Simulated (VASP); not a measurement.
**Workfunction calculation of CdTe (part 2 of 2)**

Continued. System: CdTe (slab, 14 atoms in the cell). Method: Kohn-Sham DFT of a periodic cell, PBEsol, VASP PAW PBE potentials, recommended, no spin polarisation (VASP 6.6.1); cutoff 520 eV, 4×6×1 k-mesh, Gaussian smearing of 0.05 eV. The structure derives from an entry of the Crystallography Open Database.

Geometry of the input (Å; fractional positions):
```
6.4100  0.0000  0.0000
0.0000  4.5326  0.0000
0.0000  0.0000  18.5977
Cd 0.5000  0.5000  0.1344
Cd 0.0000  0.0000  0.2563
Cd 0.5000  0.5000  0.3781
Cd 0.0000  0.0000  0.5000
Cd 0.5000  0.5000  0.6219
Cd 0.0000  0.0000  0.7437
Cd 0.5000  0.5000  0.8656
Te 0.7500  0.0000  0.1344
Te 0.2500  0.5000  0.2563
Te 0.7500  0.0000  0.3781
Te 0.2500  0.5000  0.5000
Te 0.7500  0.0000  0.6219
Te 0.2500  0.5000  0.7437
Te 0.7500  0.0000  0.8656
```

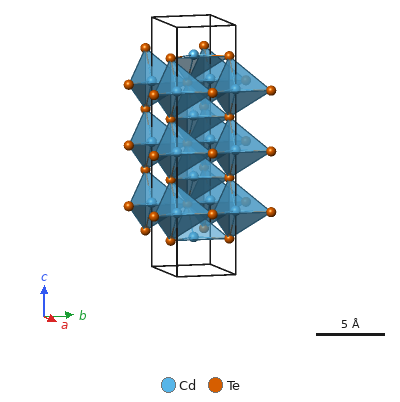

The input geometry (polyhedral view of the cell of the calculation, seen slightly off an axis; polyhedra are completed across the faces of the cell). An atom can appear more than once, as a periodic image.

Parts of OUTCAR, continued:
```
 k-point     2 :       0.2500    0.0000    0.0000
  band No.  band energies     occupation
      1      -9.8650      2.00000
      2      -9.7531      2.00000
      3      -9.6363      2.00000
      4      -9.5005      2.00000
      5      -9.4917      2.00000
      6      -9.0374      2.00000
      7      -9.0195      2.00000
      8      -6.9470      2.00000
      9      -6.9449      2.00000
     10      -6.9366      2.00000
     11      -6.9335      2.00000
     12      -6.9256      2.00000
     13      -6.9171      2.00000
     14      -6.9098      2.00000
     15      -6.8929      2.00000
     16      -6.8770      2.00000
     17      -6.8744      2.00000
     18      -6.8558      2.00000
     19      -6.8474      2.00000
     20      -6.8346      2.00000
     21      -6.8172      2.00000
     22      -6.8083      2.00000
     23      -6.7972      2.00000
     24      -6.7828      2.00000
     25      -6.7591      2.00000
     26      -6.7461      2.00000
     27      -6.7248      2.00000
     28      -6.7239      2.00000
     29      -6.7218      2.00000
     30      -6.6993      2.00000
     31      -6.6957      2.00000
     32      -6.6787      2.00000
     33      -6.6547      2.00000
     34      -6.6343      2.00000
     35      -6.6316      2.00000
     36      -6.6197      2.00000
     37      -6.6176      2.00000
     38      -6.5855      2.00000
     39      -6.3825      2.00000
     40      -6.3439      2.00000
     41      -6.2634      2.00000
     42      -6.2590      2.00000
     43      -2.8904      2.00000
     44      -2.8852      2.00000
     45      -2.5825      2.00000
     46      -2.4107      2.00000
     47      -1.8963      2.00000
     48      -1.0160      2.00000
     49      -0.6122      2.00000
     50      -0.6091      2.00000
     51      -0.3438      2.00000
     52      -0.2696      2.00000
     53      -0.0874      2.00000
     54      -0.0104      2.00000
     55       0.2856      2.00000
     56       0.3278      2.00000
     57       0.7140      2.00000
     58       0.7783      2.00000
     59       0.9310      2.00000
     60       1.0236      2.00000
     61       1.0633      2.00000
     62       1.0862      2.00000
     63       1.2684      2.00000
     64       2.6415      0.00000
     65       3.0575      0.00000
     66       3.5218      0.00000
     67       3.7752      0.00000
     68       3.9995      0.00000
     69       4.1705      0.00000
     70       4.3221      0.00000
     71       4.4925      0.00000
     72       4.9124      0.00000
     73       4.9698      0.00000
     74       5.7054      0.00000
     75       6.3080      0.00000

 k-point     3 :       0.5000    0.0000    0.0000
  band No.  band energies     occupation
      1      -9.7241      2.00000
      2      -9.6798      2.00000
      3      -9.6284      2.00000
      4      -9.6184      2.00000
      5      -9.5551      2.00000
      6      -9.0474      2.00000
      7      -9.0288      2.00000
      8      -6.9240      2.00000
      9      -6.9225      2.00000
     10      -6.9217      2.00000
     11      -6.9209      2.00000
     12      -6.9187      2.00000
     13      -6.9145      2.00000
     14      -6.9137      2.00000
     15      -6.8857      2.00000
     16      -6.8798      2.00000
     17      -6.8768      2.00000
     18      -6.8669      2.00000
     19      -6.8531      2.00000
     20      -6.8417      2.00000
     21      -6.8396      2.00000
     22      -6.8000      2.00000
     23      -6.7772      2.00000
     24      -6.7686      2.00000
     25      -6.7600      2.00000
     26      -6.7224      2.00000
     27      -6.7201      2.00000
     28      -6.7201      2.00000
     29      -6.6900      2.00000
     30      -6.6899      2.00000
     31      -6.6709      2.00000
     32      -6.6576      2.00000
     33      -6.6511      2.00000
     34      -6.6269      2.00000
     35      -6.6169      2.00000
     36      -6.6161      2.00000
     37      -6.6082      2.00000
     38      -6.5798      2.00000
     39      -6.5130      2.00000
     40      -6.4535      2.00000
     41      -6.3814      2.00000
     42      -6.3206      2.00000
     43      -3.0411      2.00000
     44      -2.9421      2.00000
     45      -2.4230      2.00000
     46      -2.2311      2.00000
     47      -1.6267      2.00000
     48      -1.5916      2.00000
     49      -1.3007      2.00000
     50       0.2076      2.00000
     51       0.2548      2.00000
     52       0.2663      2.00000
     53       0.3071      2.00000
     54       0.3326      2.00000
     55       0.3856      2.00000
     56       0.4418      2.00000
     57       0.4934      2.00000
     58       0.5069      2.00000
     59       0.5130      2.00000
     60       0.8048      2.00000
     61       0.8480      2.00000
     62       0.8770      2.00000
     63       1.0954      2.00000
     64       2.6419      0.00000
     65       3.0733      0.00000
     66       3.5747      0.00000
     67       3.6368      0.00000
     68       4.0460      0.00000
     69       4.2085      0.00000
     70       4.4285      0.00000
     71       4.6357      0.00000
     72       4.8618      0.00000
     73       4.9454      0.00000
     74       5.3383      0.00000
     75       6.0439      0.00000

 k-point     4 :       0.0000    0.1667    0.0000
  band No.  band energies     occupation
      1      -9.8695      2.00000
      2      -9.7438      2.00000
      3      -9.6083      2.00000
      4      -9.4510      2.00000
      5      -9.4230      2.00000
      6      -9.0005      2.00000
      7      -8.9835      2.00000
      8      -6.9486      2.00000
      9      -6.9394      2.00000
     10      -6.9245      2.00000
     11      -6.9149      2.00000
     12      -6.9124      2.00000
     13      -6.8977      2.00000
     14      -6.8907      2.00000
     15      -6.8830      2.00000
     16      -6.8655      2.00000
     17      -6.8557      2.00000
     18      -6.8350      2.00000
     19      -6.8289      2.00000
     20      -6.8195      2.00000
     21      -6.8137      2.00000
     22      -6.8023      2.00000
     23      -6.7879      2.00000
     24      -6.7754      2.00000
     25      -6.7666      2.00000
     26      -6.7464      2.00000
     27      -6.7413      2.00000
     28      -6.7321      2.00000
     29      -6.7305      2.00000
     30      -6.7292      2.00000
     31      -6.6977      2.00000
     32      -6.6708      2.00000
     33      -6.6663      2.00000
     34      -6.6355      2.00000
     35      -6.6286      2.00000
     36      -6.6283      2.00000
     37      -6.6260      2.00000
     38      -6.5797      2.00000
     39      -6.3587      2.00000
     40      -6.1868      2.00000
     41      -6.0972      2.00000
     42      -6.0901      2.00000
     43      -3.0142      2.00000
     44      -2.8880      2.00000
     45      -2.6654      2.00000
     46      -2.2377      2.00000
     47      -1.5256      2.00000
     48      -1.0642      2.00000
     49      -0.9834      2.00000
     50      -0.9644      2.00000
     51      -0.6707      2.00000
     52      -0.5979      2.00000
     53      -0.5690      2.00000
     54      -0.4053      2.00000
     55      -0.2789      2.00000
     56      -0.0395      2.00000
     57       0.1403      2.00000
     58       0.3499      2.00000
     59       0.4365      2.00000
     60       0.6145      2.00000
     61       0.7677      2.00000
     62       1.0569      2.00000
     63       1.3128      2.00000
     64       2.6256      0.00000
     65       3.3253      0.00000
     66       4.0341      0.00000
     67       4.5027      0.00000
     68       4.7395      0.00000
     69       4.9212      0.00000
     70       5.0412      0.00000
     71       5.0706      0.00000
     72       5.2202      0.00000
     73       5.2471      0.00000
     74       5.4510      0.00000
     75       5.5594      0.00000

 k-point     5 :       0.2500    0.1667    0.0000
  band No.  band energies     occupation
      1      -9.8045      2.00000
      2      -9.7031      2.00000
      3      -9.5991      2.00000
      4      -9.4793      2.00000
      5      -9.4773      2.00000
      6      -9.0076      2.00000
      7      -8.9902      2.00000
      8      -6.9403      2.00000
      9      -6.9397      2.00000
     10      -6.9216      2.00000
     11      -6.9202      2.00000
     12      -6.9054      2.00000
     13      -6.9036      2.00000
     14      -6.8851      2.00000
     15      -6.8653      2.00000
     16      -6.8558      2.00000
     17      -6.8558      2.00000
     18      -6.8465      2.00000
     19      -6.8339      2.00000
     20      -6.8294      2.00000
     21      -6.8231      2.00000
     22      -6.8047      2.00000
     23      -6.7736      2.00000
     24      -6.7692      2.00000
     25      -6.7471      2.00000
     26      -6.7469      2.00000
     27      -6.7332      2.00000
     28      -6.7245      2.00000
     29      -6.7188      2.00000
     30      -6.7188      2.00000
     31      -6.6807      2.00000
     32      -6.6708      2.00000
     33      -6.6575      2.00000
     34      -6.6312      2.00000
     35      -6.6274      2.00000
     36      -6.6256      2.00000
     37      -6.6243      2.00000
     38      -6.5295      2.00000
     39      -6.3309      2.00000
     40      -6.2806      2.00000
     41      -6.2179      2.00000
     42      -6.2097      2.00000
     43      -2.8548      2.00000
     44      -2.8433      2.00000
     45      -2.6549      2.00000
     46      -2.4215      2.00000
     47      -1.9331      2.00000
     48      -1.2118      2.00000
     49      -0.8809      2.00000
     50      -0.8487      2.00000
     51      -0.8208      2.00000
     52      -0.5969      2.00000
     53      -0.2959      2.00000
     54      -0.1855      2.00000
     55      -0.1136      2.00000
     56       0.1415      2.00000
     57       0.1493      2.00000
     58       0.2102      2.00000
     59       0.4188      2.00000
     60       0.7404      2.00000
     61       0.7500      2.00000
     62       1.1232      2.00000
     63       1.2666      2.00000
     64       2.7436      0.00000
     65       3.3562      0.00000
     66       3.9502      0.00000
     67       4.3176      0.00000
     68       4.4344      0.00000
     69       4.7329      0.00000
     70       4.9554      0.00000
     71       5.1897      0.00000
     72       5.4642      0.00000
     73       5.5716      0.00000
     74       5.8350      0.00000
     75       5.8741      0.00000

 [... the levels of 6 k-points are left out ...]

 k-point    12 :       0.5000    0.5000    0.0000
  band No.  band energies     occupation
      1      -9.5787      2.00000
      2      -9.5398      2.00000
      3      -9.4861      2.00000
      4      -9.4837      2.00000
      5      -9.4204      2.00000
      6      -8.9215      2.00000
      7      -8.9058      2.00000
      8      -6.9297      2.00000
      9      -6.9183      2.00000
     10      -6.9033      2.00000
     11      -6.8875      2.00000
     12      -6.8729      2.00000
     13      -6.8678      2.00000
     14      -6.8657      2.00000
     15      -6.8600      2.00000
     16      -6.8388      2.00000
     17      -6.8323      2.00000
     18      -6.8267      2.00000
     19      -6.8255      2.00000
     20      -6.8129      2.00000
     21      -6.8090      2.00000
     22      -6.7631      2.00000
     23      -6.7623      2.00000
     24      -6.7307      2.00000
     25      -6.7283      2.00000
     26      -6.7097      2.00000
     27      -6.7089      2.00000
     28      -6.7022      2.00000
     29      -6.6969      2.00000
     30      -6.6937      2.00000
     31      -6.6548      2.00000
     32      -6.6542      2.00000
     33      -6.6437      2.00000
     34      -6.6062      2.00000
     35      -6.6061      2.00000
     36      -6.3002      2.00000
     37      -6.2659      2.00000
     38      -6.2503      2.00000
     39      -6.1794      2.00000
     40      -6.1621      2.00000
     41      -6.1027      2.00000
     42      -6.0764      2.00000
     43      -3.1837      2.00000
     44      -3.1721      2.00000
     45      -3.0184      2.00000
     46      -3.0035      2.00000
     47      -2.9280      2.00000
     48      -2.6507      2.00000
     49      -2.6327      2.00000
     50      -1.0225      2.00000
     51      -0.9927      2.00000
     52      -0.9186      2.00000
     53      -0.8214      2.00000
     54      -0.4236      2.00000
     55      -0.3756      2.00000
     56      -0.2871      2.00000
     57      -0.1466      2.00000
     58       0.1745      2.00000
     59       0.2968      2.00000
     60       0.3708      2.00000
     61       0.4270      2.00000
     62       0.7383      2.00000
     63       1.1565      2.00000
     64       2.4781      0.00000
     65       3.1841      0.00000
     66       3.7285      0.00000
     67       4.1399      0.00000
     68       4.7687      0.00000
     69       5.3074      0.00000
     70       5.3107      0.00000
     71       5.6315      0.00000
     72       5.9927      0.00000
     73       6.0194      0.00000
     74       6.0487      0.00000
     75       6.2491      0.00000

------------------------ aborting loop because EDIFF is reached ----------------------------------------

  FORCE on cell =-STRESS in cart. coord.  units (eV):
  Direction    XX          YY          ZZ          XY          YZ          ZX
  --------------------------------------------------------------------------------------
  -------------------------------------------------------------------------------------
  Total        2.7072783      3.0505650      4.7669863      0.0000000      0.0000000      0.0000000
  in kB        8.0275689      9.0454759     14.1349749      0.0000000      0.0000000      0.0000000
  external PRESSURE =      10.4026732 kB  Pullay stress =       0.0000000 kB

 VOLUME and BASIS-vectors are now :
 -----------------------------------------------------------------------------
  energy-cutoff  :      520.00
  volume of cell :      540.33
      direct lattice vectors                 reciprocal lattice vectors
     6.410000000  0.000000000  0.000000000     0.156006240  0.000000000  0.000000000
     0.000000000  4.532554467  0.000000000     0.000000000  0.220626141  0.000000000
     0.000000000  0.000000000 18.597663399     0.000000000  0.000000000  0.053770196

 POSITION                                       TOTAL-FORCE (eV/Angst)
 -----------------------------------------------------------------------------------
      3.20500      2.26628      2.50000         0.669286     -0.000000      0.645034
      0.00000      0.00000      4.76628        -0.174485      0.000000      0.023984
      3.20500      2.26628      7.03255         0.128091     -0.000000      0.044982
      0.00000      0.00000      9.29883        -0.067257     -0.000000      0.000000
      3.20500      2.26628     11.56511         0.128091     -0.000000     -0.044982
      0.00000      0.00000     13.83139        -0.174485     -0.000000     -0.023984
      3.20500      2.26628     16.09766         0.669286     -0.000000     -0.645034
      4.80750      0.00000      2.50000        -0.232851     -0.000000     -0.858153
      1.60250      2.26628      4.76628        -0.314649      0.000000     -0.235169
      4.80750      0.00000      7.03255        -0.026329     -0.000000      0.074103
      1.60250      2.26628      9.29883        -0.030870     -0.000000      0.000000
      4.80750      0.00000     11.56511        -0.026329     -0.000000     -0.074103
      1.60250      2.26628     13.83139        -0.314649      0.000000      0.235169
      4.80750      0.00000     16.09766        -0.232851     -0.000000      0.858153
 -----------------------------------------------------------------------------------
    total drift:                                0.001803     -0.000000      0.000000

  FREE ENERGIE OF THE ION-ELECTRON SYSTEM (eV)
  ---------------------------------------------------
  free  energy   TOTEN  =       -36.4263337917 eV

  energy  without entropy=      -36.4263337917  energy(sigma->0) =      -36.42633379
```

CONTCAR:
```
CdTe
   1.00000000000000
     6.4100000000000001    0.0000000000000000    0.0000000000000000
     0.0000000000000000    4.5325544669999998    0.0000000000000000
     0.0000000000000000    0.0000000000000000   18.5976633991999982
  Cd              Te
     7     7
Direct
     0.5000000000000000    0.5000000000000000    0.1344254891999981
     0.0000000000000000    0.0000000000000000    0.2562836593000029
     0.5000000000000000    0.5000000000000000    0.3781418296999988
     0.0000000000000000    0.0000000000000000    0.5000000000000000
     0.5000000000000000    0.5000000000000000    0.6218581703000012
     0.0000000000000000    0.0000000000000000    0.7437163406999971
     0.5000000000000000    0.5000000000000000    0.8655745108000019
     0.7500000000000000    0.0000000000000000    0.1344254891999981
     0.2500000000000000    0.5000000000000000    0.2562836593000029
     0.7500000000000000    0.0000000000000000    0.3781418296999988
     0.2500000000000000    0.5000000000000000    0.5000000000000000
     0.7500000000000000    0.0000000000000000    0.6218581703000012
     0.2500000000000000    0.5000000000000000    0.7437163406999971
     0.7500000000000000    0.0000000000000000    0.8655745108000019

  0.00000000E+00  0.00000000E+00  0.00000000E+00
  0.00000000E+00  0.00000000E+00  0.00000000E+00
  0.00000000E+00  0.00000000E+00  0.00000000E+00
  0.00000000E+00  0.00000000E+00  0.00000000E+00
  0.00000000E+00  0.00000000E+00  0.00000000E+00
  0.00000000E+00  0.00000000E+00  0.00000000E+00
  0.00000000E+00  0.00000000E+00  0.00000000E+00
  0.00000000E+00  0.00000000E+00  0.00000000E+00
  0.00000000E+00  0.00000000E+00  0.00000000E+00
  0.00000000E+00  0.00000000E+00  0.00000000E+00
  0.00000000E+00  0.00000000E+00  0.00000000E+00
  0.00000000E+00  0.00000000E+00  0.00000000E+00
  0.00000000E+00  0.00000000E+00  0.00000000E+00
  0.00000000E+00  0.00000000E+00  0.00000000E+00
```

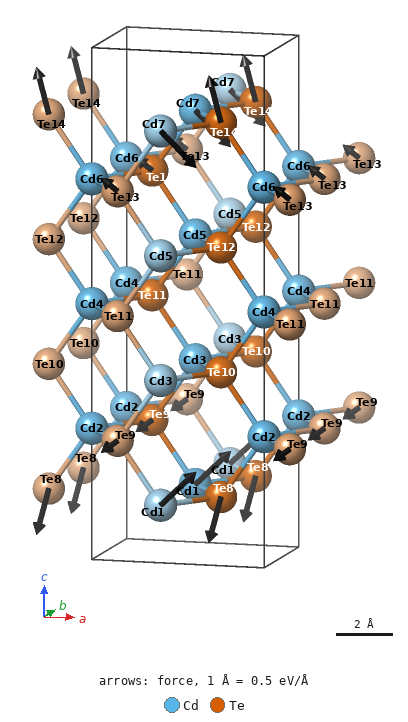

Forces on the atoms as black arrows (ball-and-stick view of the cell of the calculation, seen slightly off an axis; neighbours outside the cell are drawn fainter; atoms are numbered from 1 in the order of the input); the smallest are left out. The largest act on Cd1, Cd7 (0.93 eV/Å); Te8, Te14 (0.89 eV/Å); Te9, Te13 (0.39 eV/Å). The geometry is not a stationary point of this energy.

The VASP run behind this needed 2.3 min (wall time) on 8 MPI ranks of Intel Xeon Platinum 8488C (Sapphire Rapids). The command was `mpirun -np 8 vasp_std > vasp.out`. The host was shared, so the time is rough.

Refining the calculation:

The output of the VASP run above holds a warning:

```
The minimum charge density times volume of the cell along the axis
of the dipole correction is larger 1E-1, which could mean that your
workfunction is not accurate as there is no field free region in
your cell. Please consider either increasing the size of your cell
along the dipole correction (vacuum dimension) or perhaps
increasing the precision of your calculation.
```

The vacuum is too thin. The density hasn't died away where the dipole correction puts its step in the potential, so the correction isn't reliable.

The run was repeated with 8 Å more vacuum around the slab, and nothing else changed.

The warning no longer appears.

|  | first run | second run |
| --- | --- | --- |
| gap on the k mesh (eV) | 0.62 | 0.76 |
| energy per atom, σ → 0 (eV) | -2.6019 | -2.6043 |
| largest force on an atom (eV/Å) | 0.930 | 0.909 |

With the change the gap rises by 0.14 eV and the energy per atom falls by 0.0024 eV. As far as this setting goes, the second run's values are the better ones. The other settings are as before, and weren't tested. A separate warning, that VASP found no points to average the vacuum level over, does appear in the second run's output, so the level should be checked against the potential.

Both runs used VASP 6.6.1, the later one in a build with local bug fixes that don't change this comparison. The second took 24 min on one core of an Intel Xeon 6975P-C, on a shared host.
